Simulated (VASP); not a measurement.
# Al2O3 (Corundum) with LDA: from relaxation to properties, part 3 of 3

Aim: relax Al2O3 (Corundum) with LDA, compute its properties on that cell and hold them against experiment. The start is a cell from a database of measured crystal structures.

VASP 6.6.1, plane waves and PAW; the level of theory is named at each step.

So far, least gap on mesh and path (eV): step 5 (bands along the symmetry lines (LDA)) 6.40; step 12 (band structure (TB-mBJ)) 8.17.

## Step 13: Bands along the symmetry lines (LDA), changed input

This step: LDA; plane waves and PAW (Al, O) (VASP 6.6.1).

Levels along the symmetry lines show where the bands peak and cross; KPOINTS_OPT computes them in the converged potential. Some settings are moved from the usual, to see what they do.

Contents of INCAR:

```
SYSTEM = Al2O3
PREC = Accurate
ENCUT = 520
EDIFF = 1E-06
NELM = 100
ISMEAR = 0
SIGMA = 0.05
LREAL = .FALSE.
ALGO = Normal
GGA = CA
NBANDS = 48
LORBIT = 11
LWAVE = .FALSE.
LCHARG = .FALSE.
KPAR = 8
ISYM = 1
```

Contents of POSCAR:

```
Al2O3
1.0
    2.3670620062      1.3666238864      4.3008486415
   -2.3670620062      1.3666238864      4.3008486415
    0.0000000000     -2.7332477729      4.3008486415
Al O
4 6
Direct
    0.3519681835      0.3519681835      0.3519681835
    0.1480318165      0.1480318165      0.1480318165
    0.6480318165      0.6480318165      0.6480318165
    0.8519681835      0.8519681835      0.8519681835
    0.5557658886      0.9442341114      0.2500000000
    0.2500000000      0.5557658886      0.9442341114
    0.9442341114      0.2500000000      0.5557658886
    0.4442341114      0.0557658886      0.7500000000
    0.7500000000      0.4442341114      0.0557658886
    0.0557658886      0.7500000000      0.4442341114
```

Contents of KPOINTS:

```
Automatic mesh
0
Gamma
6 6 6
0 0 0
```

Contents of KPOINTS_OPT:

```
Line mode
12
Line-mode
Reciprocal
  0.00000000   0.00000000   0.00000000 GAMMA
  0.50000000   0.00000000   0.00000000 L

  0.50000000   0.00000000   0.00000000 L
  0.50000000   0.23397959  -0.23397959 B1

  0.76602041   0.50000000   0.23397959 B
  0.50000000   0.50000000   0.50000000 Z

  0.50000000   0.50000000   0.50000000 Z
  0.00000000   0.00000000   0.00000000 GAMMA

  0.00000000   0.00000000   0.00000000 GAMMA
  0.36698979   0.00000000  -0.36698979 X

  0.63301021   0.36698979   0.00000000 Q
  0.50000000   0.50000000   0.00000000 F

  0.50000000   0.50000000   0.00000000 F
  0.63301021   0.63301021   0.23397959 P1

  0.63301021   0.63301021   0.23397959 P1
  0.50000000   0.50000000   0.50000000 Z

  0.50000000   0.00000000   0.00000000 L
  0.76602041   0.36698979   0.36698979 P
```

Potentials, in the order of the species: Al and O (LDA family, release 64).

Run with:

```
$ mpirun -np 8 vasp_std
```

Elapsed: 28 s, on 8 MPI ranks of Intel Xeon 6975P-C (Granite Rapids), shared host; peak memory 2.6 GiB.

Numbers from this step:

```yaml
scf_cycles: 12
fermi_energy: 6.275 eV
pressure: 0.07248 GPa
least_gap_on_mesh_and_path: 6.404 eV
least_direct_gap_on_mesh_and_path: 6.404 eV
```

The electronic bands at the labelled points (eV, zero at the valence-band top; v1 is the highest filled band, c1 the lowest empty one):

| point | v4 | v3 | v2 | v1 | c1 | c2 | c3 | c4 |
| --- | --- | --- | --- | --- | --- | --- | --- | --- |
| Γ | -0.52 | -0.04 | -0.04 | 0.00 | 6.40 | 9.07 | 10.76 | 11.52 |
| L | -0.94 | -0.94 | -0.28 | -0.28 | 9.45 | 9.45 | 9.72 | 9.72 |
| B1 | -0.88 | -0.88 | -0.52 | -0.52 | 9.70 | 9.70 | 10.12 | 10.12 |
| jump to B | -0.88 | -0.88 | -0.52 | -0.52 | 9.70 | 9.70 | 10.12 | 10.12 |
| Z | -0.39 | -0.39 | -0.39 | -0.39 | 8.73 | 8.73 | 10.99 | 10.99 |
| Γ | -0.52 | -0.04 | -0.04 | 0.00 | 6.40 | 9.07 | 10.76 | 11.52 |
| X | -0.92 | -0.89 | -0.59 | -0.29 | 9.52 | 9.57 | 9.70 | 10.08 |
| jump to Q | -0.92 | -0.89 | -0.59 | -0.29 | 9.52 | 9.57 | 9.70 | 10.08 |
| F | -1.05 | -0.94 | -0.77 | -0.26 | 9.44 | 9.82 | 9.94 | 10.45 |
| P1 | -1.06 | -0.89 | -0.77 | -0.48 | 9.71 | 9.78 | 10.21 | 10.45 |
| Z | -0.39 | -0.39 | -0.39 | -0.39 | 8.73 | 8.73 | 10.99 | 10.99 |
| jump to L | -0.94 | -0.94 | -0.28 | -0.28 | 9.45 | 9.45 | 9.72 | 9.72 |
| P | -1.06 | -0.89 | -0.77 | -0.48 | 9.71 | 9.78 | 10.21 | 10.45 |

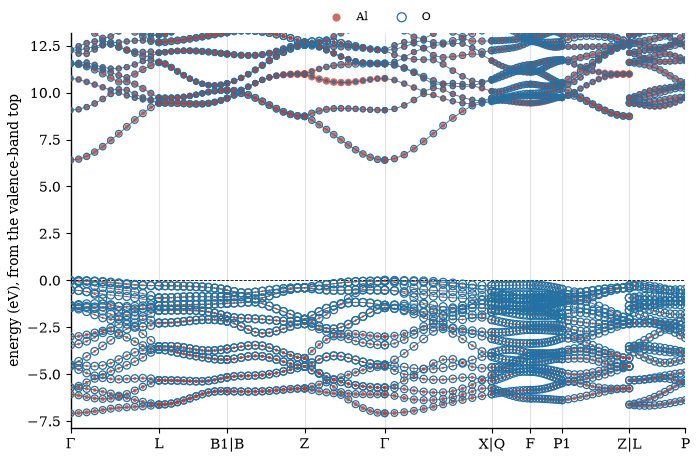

Electronic bands along the path; dots are coloured as in the legend, and their area grows with the weight.

Against the sound run “Bands along the symmetry lines (LDA)”, the energy at zero smearing moves by +0.0 meV an atom, the pressure by -0.00 GPa and the gap by +0.00 eV.

## Step 14: What came out

| Quantity | Value |
| --- | --- |
| relaxed volume | 8.348 Å³/atom |
| relaxed conventional cell a, b, c | 4.734, 4.734, 12.903 Å; angles 90.0, 90.0, 120.0° |
| space group after relaxing, within 0.02 Å | R-3c (No. 167) |
| band gap | 6.40 eV, direct |
| gap among the points of the DOS mesh alone, an upper bound | 6.40 eV |
| highest zone-centre mode | 755 cm⁻¹ |
| bulk modulus (Hill) | 257 GPa |
| shear modulus (Hill) | 164 GPa |
| Debye temperature from the elastic constants | 1033 K |
| static dielectric constant from modes and Born charges, mean | 9.73 |
| electronic dielectric constant, mean | 3.22 |
| strongest peak of ε2, mean over directions | 11.3 eV |
| ε1 at zero frequency, no local fields, mean | 3.32 |
| shallowest level of the frozen cores | Al1 2p, 61.6 eV deep |
| band gap (TB-mBJ) | 8.17 eV, direct |

What this shows: With LDA, Al2O3 (Corundum) relaxes to 8.348 Å³/atom in space group R-3c (held by the symmetry of the run) and has a direct gap of 6.40 eV. Against the listed cell the volume lies -1.8 % (a -0.6 %, c -0.7 %). Dielectric tensor and Born charges (LDA): The principal values of the electronic dielectric tensor with local fields are 3.19, 3.23 and 3.23. Dielectric tensor and Born charges (LDA): Mean Born effective charge: Al1 2.93, O5 -1.96 e. Band structure (TB-mBJ): On this path the gap is direct, 8.17 eV, with the valence top at Γ and the conduction bottom at Γ. Bands along the symmetry lines (LDA), changed input: The path shows a direct gap of 6.40 eV (valence top at Γ, conduction bottom at Γ). The other levels ran on the cell relaxed with LDA, and without spin-orbit coupling unless named. Semilocal functionals usually underestimate gaps. Modes at Γ alone can't show that the crystal is stable at other wave vectors, and the LO-TO splitting is not included. No search among competing phases was made, and a listed structure need not be the one stable at ambient conditions. All values are for a static lattice at zero temperature.

Calculation against experiment:

```
                                   quantity  measured              LDA           TB-mBJ
                     lattice constant a (Å)    4.7594   4.734 (-0.5 %)                -
                     lattice constant c (Å)   12.9921  12.903 (-0.7 %)                -
                  band gap (least gap) (eV)       8.7  6.40 (-2.30 eV)  8.17 (-0.53 eV)
                     Raman mode, A1g (cm⁻¹)     416.7     420 (+0.9 %)                -
infrared mode, Eu(1) TO, planar mode (cm⁻¹)       385     390 (+1.4 %)                -
infrared mode, Eu(2) TO, planar mode (cm⁻¹)       440     441 (+0.2 %)                -
infrared mode, Eu(3) TO, planar mode (cm⁻¹)       570     580 (+1.8 %)                -
infrared mode, Eu(4) TO, planar mode (cm⁻¹)       633     635 (+0.3 %)                -
```

Measured values from pmc:8509643 (2021), pmc:5906618 (2018), pmc:9693301 (2022) and arxiv:1905.08660 (2019).

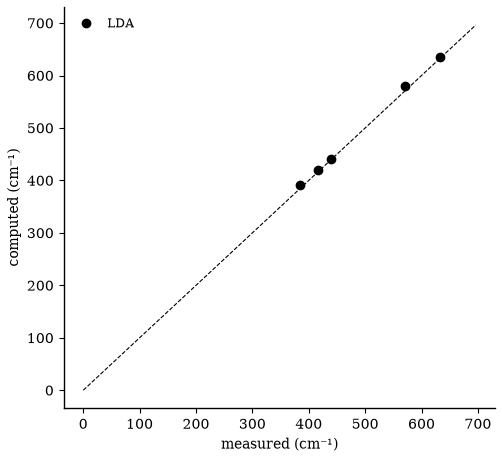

Computed against measured frequencies; the dashed line marks agreement.

**Verdict.** Measured modes were matched to the nearest mode of that symmetry; at LDA, 5 of them have a partner, and the computed frequencies miss them by 0.9 % on average (mean signed +0.9 %), which is good agreement. 2 further measured lines are left out: they lack a usable label, or no computed mode of their label or degeneracy could be paired (by label, or within 15 % without labels). The lattice constant a is off by -0.5 %: good agreement. The lattice constant c is off by -0.7 %: good agreement. For the band gap, of the levels listed nearest comes TB-mBJ (-0.53 eV, good agreement) and farthest LDA (-2.30 eV, a clear miss). An optical gap can lie under the band gap by the exciton's binding. Zero-point and thermal motion shift the measured gap. The grades are ours: good and fair within 0.7 and 1.5 % for the lattice constant a, 0.8 and 2 % for the lattice constant c, 3 and 7 % for the Raman mode and 3 and 7 % for the infrared mode. Zero-point motion and thermal expansion are not in the computed lattice constants, Raman mode and infrared mode.

[Lines on the potential files, build, host, timing and source positions are cut from VASP's logs without a mark.]

[Logs are printed without paths, hosts, clocks, repeated set-up lines and the standing remarks that a program may print on its own settings, such as how far it seeks lower states.]

[Hosts, paths, dates, database ids (printed as entryN), source tags and the programs' standing remarks are cut or masked in the printed files.]

[A measured line is paired with the nearest computed mode of its activity, which favours agreement.]
